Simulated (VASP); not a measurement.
MgO: geometry relaxation (part 2 of 2)

Continued. System: MgO (Fm-3m, 2 atoms in the cell). Method: Kohn-Sham DFT of a periodic cell, LDA, VASP PAW LDA potentials, recommended, no spin polarisation (VASP 6.6.1); cutoff 350 eV, 6×6×6 k-mesh, Gaussian smearing of 0.02 eV. The structure derives from an entry of the Crystallography Open Database.

Geometry of the input (Å; fractional positions):
```
0.0000  2.1085  2.1085
2.1085  0.0000  2.1085
2.1085  2.1085  0.0000
Mg 0.0000  0.0000  0.0000
O  0.5000  0.5000  0.5000
```

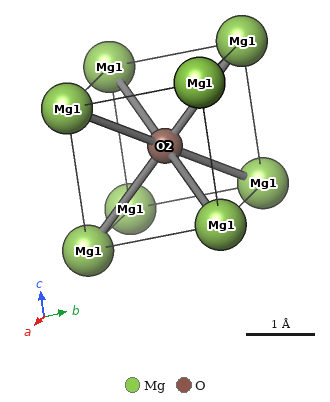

*The geometry at step 3, counting from 0 (ball-and-stick view of the cell of the calculation, seen slightly off an axis; atoms are numbered from 1 in the order of the input).*

Parts of OUTCAR, continued:
```
 -----------------------------------------------------------------------------
  energy-cutoff  :      350.00
  volume of cell :       18.75
      direct lattice vectors                 reciprocal lattice vectors
     0.000000000  2.108500000  2.108500000    -0.237135404  0.237135404  0.237135404
     2.108500000  0.000000000  2.108500000     0.237135404 -0.237135404  0.237135404
     2.108500000  2.108500000  0.000000000     0.237135404  0.237135404 -0.237135404

 POSITION                                       TOTAL-FORCE (eV/Angst)
 -----------------------------------------------------------------------------------
      0.00000      0.00000      0.00000        -0.000000      0.000000     -0.000000
      2.10850      2.10850      2.10850         0.000000      0.000000      0.000000
 -----------------------------------------------------------------------------------
    total drift:                               -0.000000     -0.000000     -0.000000

  FREE ENERGIE OF THE ION-ELECTRON SYSTEM (eV)
  ---------------------------------------------------
  free  energy   TOTEN  =       -13.4852946688 eV

  energy  without entropy=      -13.4852946688  energy(sigma->0) =      -13.48529467

  enthalpy is  TOTEN    =       -12.0811188967 eV   P V=        1.4041757721

--------------------------------------- Ionic step        2  -------------------------------------------

 number of electron       7.9999988 magnetization

------------------------ aborting loop because EDIFF is reached ----------------------------------------

  FORCE on cell =-STRESS in cart. coord.  units (eV):
  Direction    XX          YY          ZZ          XY          YZ          ZX
  --------------------------------------------------------------------------------------
  -------------------------------------------------------------------------------------
  Total        6.8290908      6.8290908      6.8290908      0.0000000      0.0000000      0.0000000
  in kB      800.3934576    800.3934576    800.3934576      0.0000000      0.0000000      0.0000000
  external PRESSURE =     680.3934576 kB  Pullay stress =     120.0000000 kB

 VOLUME and BASIS-vectors are now :
 -----------------------------------------------------------------------------
  energy-cutoff  :      350.00
  volume of cell :       13.67
      direct lattice vectors                 reciprocal lattice vectors
     0.000000000  1.897783418  1.897783418    -0.263465259  0.263465259  0.263465259
     1.897783418  0.000000000  1.897783418     0.263465259 -0.263465259  0.263465259
     1.897783418  1.897783418 -0.000000000     0.263465259  0.263465259 -0.263465259

 POSITION                                       TOTAL-FORCE (eV/Angst)
 -----------------------------------------------------------------------------------
      3.79557      1.89778      1.89778         0.000000      0.000000      0.000000
      1.89778      1.89778      1.89778        -0.000000      0.000000     -0.000000
 -----------------------------------------------------------------------------------
    total drift:                               -0.000000     -0.000000     -0.000000

  FREE ENERGIE OF THE ION-ELECTRON SYSTEM (eV)
  ---------------------------------------------------
  free  energy   TOTEN  =       -12.9204083081 eV

  energy  without entropy=      -12.9204083081  energy(sigma->0) =      -12.92040831

  enthalpy is  TOTEN    =       -11.8965482468 eV   P V=        1.0238600612

--------------------------------------- Ionic step        3  -------------------------------------------

 number of electron       8.0000011 magnetization

------------------------ aborting loop because EDIFF is reached ----------------------------------------

  FORCE on cell =-STRESS in cart. coord.  units (eV):
  Direction    XX          YY          ZZ          XY          YZ          ZX
  --------------------------------------------------------------------------------------
  -------------------------------------------------------------------------------------
  Total        1.0628428      1.0628428      1.0628428      0.0000000      0.0000000      0.0000000
  in kB      104.2291857    104.2291857    104.2291857      0.0000000      0.0000000      0.0000000
  external PRESSURE =     -15.7708143 kB  Pullay stress =     120.0000000 kB

 VOLUME and BASIS-vectors are now :
 -----------------------------------------------------------------------------
  energy-cutoff  :      350.00
  volume of cell :       16.34
      direct lattice vectors                 reciprocal lattice vectors
     0.000000000  2.013971963  2.013971963    -0.248265621  0.248265621  0.248265621
     2.013971963  0.000000000  2.013971963     0.248265621 -0.248265621  0.248265621
     2.013971963  2.013971963 -0.000000000     0.248265621  0.248265621 -0.248265621

 POSITION                                       TOTAL-FORCE (eV/Angst)
 -----------------------------------------------------------------------------------
      0.00000      0.00000      0.00000        -0.000000     -0.000000      0.000000
      2.01397      2.01397      2.01397         0.000000      0.000000     -0.000000
 -----------------------------------------------------------------------------------
    total drift:                               -0.000000     -0.000000     -0.000000

  FREE ENERGIE OF THE ION-ELECTRON SYSTEM (eV)
  ---------------------------------------------------
  free  energy   TOTEN  =       -13.6046913332 eV

  energy  without entropy=      -13.6046913332  energy(sigma->0) =      -13.60469133

  enthalpy is  TOTEN    =       -12.3810308920 eV   P V=        1.2236604412

--------------------------------------- Ionic step        4  -------------------------------------------

 number of electron       8.0000012 magnetization

------------------------ aborting loop because EDIFF is reached ----------------------------------------

  FORCE on cell =-STRESS in cart. coord.  units (eV):
  Direction    XX          YY          ZZ          XY          YZ          ZX
  --------------------------------------------------------------------------------------
  -------------------------------------------------------------------------------------
  Total        1.2046565      1.2046565      1.2046565     -0.0000000     -0.0000000      0.0000000
  in kB      118.6892125    118.6892125    118.6892125     -0.0000000     -0.0000000      0.0000000
  external PRESSURE =      -1.3107875 kB  Pullay stress =     120.0000000 kB

 VOLUME and BASIS-vectors are now :
 -----------------------------------------------------------------------------
  energy-cutoff  :      350.00
  volume of cell :       16.26
      direct lattice vectors                 reciprocal lattice vectors
     0.000000000  2.010840045  2.010840045    -0.248652299  0.248652299  0.248652299
     2.010840045  0.000000000  2.010840045     0.248652299 -0.248652299  0.248652299
     2.010840045  2.010840045 -0.000000000     0.248652299  0.248652299 -0.248652299

 POSITION                                       TOTAL-FORCE (eV/Angst)
 -----------------------------------------------------------------------------------
      4.02168      2.01084      2.01084        -0.000000      0.000000     -0.000000
      2.01084      2.01084      2.01084         0.000000     -0.000000      0.000000
 -----------------------------------------------------------------------------------
    total drift:                               -0.000000     -0.000000     -0.000000

  FREE ENERGIE OF THE ION-ELECTRON SYSTEM (eV)
  ---------------------------------------------------
  free  energy   TOTEN  =       -13.5994019574 eV

  energy  without entropy=      -13.5994019574  energy(sigma->0) =      -13.59940196

  enthalpy is  TOTEN    =       -12.3814413677 eV   P V=        1.2179605897

--------------------------------------- Ionic step        5  -------------------------------------------

 number of electron       8.0000012 magnetization

------------------------ aborting loop because EDIFF is reached ----------------------------------------

  FORCE on cell =-STRESS in cart. coord.  units (eV):
  Direction    XX          YY          ZZ          XY          YZ          ZX
  --------------------------------------------------------------------------------------
  -------------------------------------------------------------------------------------
  Total        1.2886220      1.2886220      1.2886220     -0.0000000      0.0000000      0.0000000
  in kB      127.3326323    127.3326323    127.3326323     -0.0000000      0.0000000      0.0000000
  external PRESSURE =       7.3326323 kB  Pullay stress =     120.0000000 kB

 VOLUME and BASIS-vectors are now :
 -----------------------------------------------------------------------------
  energy-cutoff  :      350.00
  volume of cell :       16.21
      direct lattice vectors                 reciprocal lattice vectors
     0.000000000  2.008886845  2.008886845    -0.248894059  0.248894059  0.248894059
     2.008886845  0.000000000  2.008886845     0.248894059 -0.248894059  0.248894059
     2.008886845  2.008886845 -0.000000000     0.248894059  0.248894059 -0.248894059

 POSITION                                       TOTAL-FORCE (eV/Angst)
 -----------------------------------------------------------------------------------
      0.00000      0.00000      0.00000        -0.000000      0.000000      0.000000
      2.00889      2.00889      2.00889         0.000000      0.000000     -0.000000
 -----------------------------------------------------------------------------------
    total drift:                               -0.000000     -0.000000     -0.000000

  FREE ENERGIE OF THE ION-ELECTRON SYSTEM (eV)
  ---------------------------------------------------
  free  energy   TOTEN  =       -13.5957759880 eV

  energy  without entropy=      -13.5957759880  energy(sigma->0) =      -13.59577599

  enthalpy is  TOTEN    =       -12.3813610968 eV   P V=        1.2144148912

--------------------------------------- Ionic step        6  -------------------------------------------

 number of electron       8.0000011 magnetization

------------------------ aborting loop because EDIFF is reached ----------------------------------------

  FORCE on cell =-STRESS in cart. coord.  units (eV):
  Direction    XX          YY          ZZ          XY          YZ          ZX
  --------------------------------------------------------------------------------------
  -------------------------------------------------------------------------------------
  Total        1.1455801      1.1455801      1.1455801     -0.0000000     -0.0000000      0.0000000
  in kB      112.6561990    112.6561990    112.6561990     -0.0000000     -0.0000000      0.0000000
  external PRESSURE =      -7.3438010 kB  Pullay stress =     120.0000000 kB

 VOLUME and BASIS-vectors are now :
 -----------------------------------------------------------------------------
  energy-cutoff  :      350.00
  volume of cell :       16.29
      direct lattice vectors                 reciprocal lattice vectors
     0.000000000  2.012103508  2.012103508    -0.248496162  0.248496162  0.248496162
     2.012103508  0.000000000  2.012103508     0.248496162 -0.248496162  0.248496162
     2.012103508  2.012103508 -0.000000000     0.248496162  0.248496162 -0.248496162

 POSITION                                       TOTAL-FORCE (eV/Angst)
 -----------------------------------------------------------------------------------
      4.02421      2.01210      2.01210        -0.000000      0.000000     -0.000000
      2.01210      2.01210      2.01210         0.000000     -0.000000      0.000000
 -----------------------------------------------------------------------------------
    total drift:                               -0.000000     -0.000000     -0.000000

  FREE ENERGIE OF THE ION-ELECTRON SYSTEM (eV)
  ---------------------------------------------------
  free  energy   TOTEN  =       -13.6016132535 eV

  energy  without entropy=      -13.6016132535  energy(sigma->0) =      -13.60161325

  enthalpy is  TOTEN    =       -12.3813553919 eV   P V=        1.2202578616

--------------------------------------- Ionic step        7  -------------------------------------------

 number of electron       8.0000012 magnetization

 Free energy of the ion-electron system (eV)
  ---------------------------------------------------
  ext. energy  EPLUGINS =         0.00000000
  ---------------------------------------------------
  free energy    TOTEN  =       -13.59871479 eV

  energy without entropy =      -13.59871479  energy(sigma->0) =      -13.59871479

 E-fermi :   4.1737     XC(G=0): -12.2801

 val. band max:        4.0059964242   @ k =   0.0000   0.0000   0.0000
 cond. band min:      10.1517683415   @ k =   0.0000   0.0000   0.0000
 fundamental gap:      6.1457719172
 Fermi energy:         4.1736567587

 k-point     1 :       0.0000    0.0000    0.0000
  band No.  band energies     occupation
      1     -13.7848      2.00000
      2       4.0060      2.00000
      3       4.0060      2.00000
      4       4.0060      2.00000
      5      10.1518      0.00000
      6      20.3040      0.00000
      7      20.3040      0.00000
      8      20.3040      0.00000

 k-point     2 :       0.1667    0.0000    0.0000
  band No.  band energies     occupation
      1     -13.4132      2.00000
      2       2.3641      2.00000
      3       3.7858      2.00000
      4       3.7858      2.00000
      5      11.5238      0.00000
      6      17.9860      0.00000
      7      21.0338      0.00000
      8      21.0338      0.00000

 k-point     3 :       0.3333    0.0000    0.0000
  band No.  band energies     occupation
      1     -12.5558      2.00000
      2      -0.1763      2.00000
      3       3.3547      2.00000
      4       3.3547      2.00000
      5      12.6825      0.00000
      6      17.3747      0.00000
      7      21.6398      0.00000
      8      21.6398      0.00000

 k-point     4 :       0.5000    0.0000    0.0000
  band No.  band energies     occupation
      1     -12.0353      2.00000
      2      -1.3440      2.00000
      3       3.1631      2.00000
      4       3.1631      2.00000
      5      12.6617      0.00000
      6      18.0967      0.00000
      7      21.4924      0.00000
      8      21.4924      0.00000

 k-point     5 :       0.1667    0.1667    0.0000
  band No.  band energies     occupation
      1     -13.3032      2.00000
      2       2.2737      2.00000
      3       3.5364      2.00000
      4       3.5364      2.00000
      5      12.0347      0.00000
      6      16.9473      0.00000
      7      21.5465      0.00000
      8      21.5465      0.00000

 [... the levels of 10 k-points are left out ...]

 k-point    16 :      -0.3333    0.5000    0.1667
  band No.  band energies     occupation
      1     -11.6537      2.00000
      2      -0.1587      2.00000
      3       1.3568      2.00000
      4       2.0448      2.00000
      5      14.9169      0.00000
      6      16.8799      0.00000
      7      17.6130      0.00000
      8      22.2628      0.00000

------------------------ aborting loop because EDIFF is reached ----------------------------------------

  FORCE on cell =-STRESS in cart. coord.  units (eV):
  Direction    XX          YY          ZZ          XY          YZ          ZX
  --------------------------------------------------------------------------------------
  -------------------------------------------------------------------------------------
  Total        1.2194873      1.2194873      1.2194873     -0.0000000      0.0000000      0.0000000
  in kB      120.2187052    120.2187052    120.2187052     -0.0000000      0.0000000      0.0000000
  external PRESSURE =       0.2187052 kB  Pullay stress =     120.0000000 kB

 VOLUME and BASIS-vectors are now :
 -----------------------------------------------------------------------------
  energy-cutoff  :      350.00
  volume of cell :       16.25
      direct lattice vectors                 reciprocal lattice vectors
     0.000000000  2.010459247  2.010459247    -0.248699396  0.248699396  0.248699396
     2.010459247  0.000000000  2.010459247     0.248699396 -0.248699396  0.248699396
     2.010459247  2.010459247 -0.000000000     0.248699396  0.248699396 -0.248699396

 POSITION                                       TOTAL-FORCE (eV/Angst)
 -----------------------------------------------------------------------------------
      0.00000      0.00000      0.00000         0.000000     -0.000000      0.000000
      2.01046      2.01046      2.01046        -0.000000      0.000000     -0.000000
 -----------------------------------------------------------------------------------
    total drift:                               -0.000000     -0.000000     -0.000000

  FREE ENERGIE OF THE ION-ELECTRON SYSTEM (eV)
  ---------------------------------------------------
  free  energy   TOTEN  =       -13.5987147931 eV

  energy  without entropy=      -13.5987147931  energy(sigma->0) =      -13.59871479

  enthalpy is  TOTEN    =       -12.3814460186 eV   P V=        1.2172687744

 reached required accuracy - stopping structural energy minimisation
```

CONTCAR:
```
MgO
   1.00000000000000
     0.0000000000000000    2.0104592466325295    2.0104592466325295
     2.0104592466325295    0.0000000000000000    2.0104592466325295
     2.0104592466325295    2.0104592466325295   -0.0000000000000000
  Mg              O
     1     1
Direct
     0.0000000000000000    0.0000000000000000    0.0000000000000000
     0.5000000000000000    0.5000000000000000    0.5000000000000000

  0.00000000E+00  0.00000000E+00  0.00000000E+00
  0.00000000E+00  0.00000000E+00  0.00000000E+00
```

Trajectory as extended XYZ (Å, eV, eV/Å), 7 frames, from step=0 to step=6:
```
2
Lattice="0.0000 2.1085 2.1085 2.1085 0.0000 2.1085 2.1085 2.1085 0.0000" Properties=species:S:1:pos:R:3:forces:R:3 step=0 energy=-13.48530
Mg    0.0000    0.0000    0.0000    0.0000   0.0000   0.0000
O     2.1085    2.1085    2.1085    0.0000   0.0000   0.0000
2
Lattice="0.0000 1.8978 1.8978 1.8978 0.0000 1.8978 1.8978 1.8978 -0.0000" Properties=species:S:1:pos:R:3:forces:R:3 step=1 energy=-12.92041
Mg    3.7956    1.8978    1.8978    0.0000   0.0000   0.0000
O     1.8978    1.8978    1.8978    0.0000   0.0000   0.0000
2
Lattice="0.0000 2.0140 2.0140 2.0140 0.0000 2.0140 2.0140 2.0140 -0.0000" Properties=species:S:1:pos:R:3:forces:R:3 step=2 energy=-13.60469
Mg    0.0000    0.0000    0.0000    0.0000   0.0000   0.0000
O     2.0140    2.0140    2.0140    0.0000   0.0000   0.0000
2
Lattice="0.0000 2.0108 2.0108 2.0108 0.0000 2.0108 2.0108 2.0108 -0.0000" Properties=species:S:1:pos:R:3:forces:R:3 step=3 energy=-13.59940
Mg    4.0217    2.0108    2.0108    0.0000   0.0000   0.0000
O     2.0108    2.0108    2.0108    0.0000   0.0000   0.0000
2
Lattice="0.0000 2.0089 2.0089 2.0089 0.0000 2.0089 2.0089 2.0089 -0.0000" Properties=species:S:1:pos:R:3:forces:R:3 step=4 energy=-13.59578
Mg    0.0000    0.0000    0.0000    0.0000   0.0000   0.0000
O     2.0089    2.0089    2.0089    0.0000   0.0000   0.0000
2
Lattice="0.0000 2.0121 2.0121 2.0121 0.0000 2.0121 2.0121 2.0121 -0.0000" Properties=species:S:1:pos:R:3:forces:R:3 step=5 energy=-13.60161
Mg    4.0242    2.0121    2.0121    0.0000   0.0000   0.0000
O     2.0121    2.0121    2.0121    0.0000   0.0000   0.0000
2
Lattice="0.0000 2.0105 2.0105 2.0105 0.0000 2.0105 2.0105 2.0105 -0.0000" Properties=species:S:1:pos:R:3:forces:R:3 step=6 energy=-13.59872
Mg    0.0000    0.0000    0.0000    0.0000   0.0000   0.0000
O     2.0105    2.0105    2.0105    0.0000   0.0000   0.0000
```

Key numbers:

| quantity | value |
| --- | --- |
| outcome | converged |
| space group (tolerance 0.01 Å) | Fm-3m (225) |
| electrons treated | 8 |
| free energy | −13.5987 eV |
| Fermi energy | 4.174 eV |
| gap on the k-point mesh | 6.15 eV |
| pressure | 12.02 GPa |
| final volume | 16.25 Å³ |
| largest force (length of the vector) at the end | under 0.001 eV/Å |
| final cell | a = 2.843 Å, b = 2.843 Å, c = 2.843 Å, α = 60.00°, β = 60.00°, γ = 60.00° |
| wall time | 5.8 s |
| peak memory | 0.12 GiB |

Notes:

The cell was relaxed to the target pressure of the input; what is minimised is then the enthalpy E + pV. The volume changed by more than 5 % on the plane waves of the start, so the result carries a basis error; a second relaxation from the end is advised.

Hardware used: one MPI rank of Intel Xeon 6975P-C (Granite Rapids). The host was shared with other jobs.

Refining the calculation:

A setting needs another look in the VASP run above. ENCUT = 350 eV lies below the default cutoff (ENMAX) of the O potential. An incomplete basis shows most in the stress, where it acts as a false pressure (Pulay stress), and so also in a relaxed cell. The usual choice for stresses is about 1.3 times the largest ENMAX.

So the calculation was run again with this line in the INCAR, and nothing else changed:

```
ENCUT = 520
```

|  | first run | second run |
| --- | --- | --- |
| relaxed volume per atom (Å³) | 8.13 | 8.39 |
| relaxed length of the first cell vector (Å) | 2.843 | 2.874 |
| gap on the k mesh (eV) | 6.15 | 5.78 |

With the change the gap falls by 0.37 eV and the relaxed volume per atom grows by 0.26 Å³ (3.2 %). As far as this setting goes, the second run's values are the better ones. But the second run ends far from its input cell, whose plane waves it kept, so it should be relaxed again from there. The other settings and the input cell are as before, and weren't tested.

Both runs used VASP 6.6.1, the later one in a build with local bug fixes that don't change this comparison. The second took 5.2 s on one core of an Intel Xeon 6975P-C, on a shared host.

The calculation was started with:

```sh
cat potpaw_LDA.64/Mg/POTCAR potpaw_LDA.64/O/POTCAR > POTCAR
mpirun -np 1 vasp_std > vasp.out
```
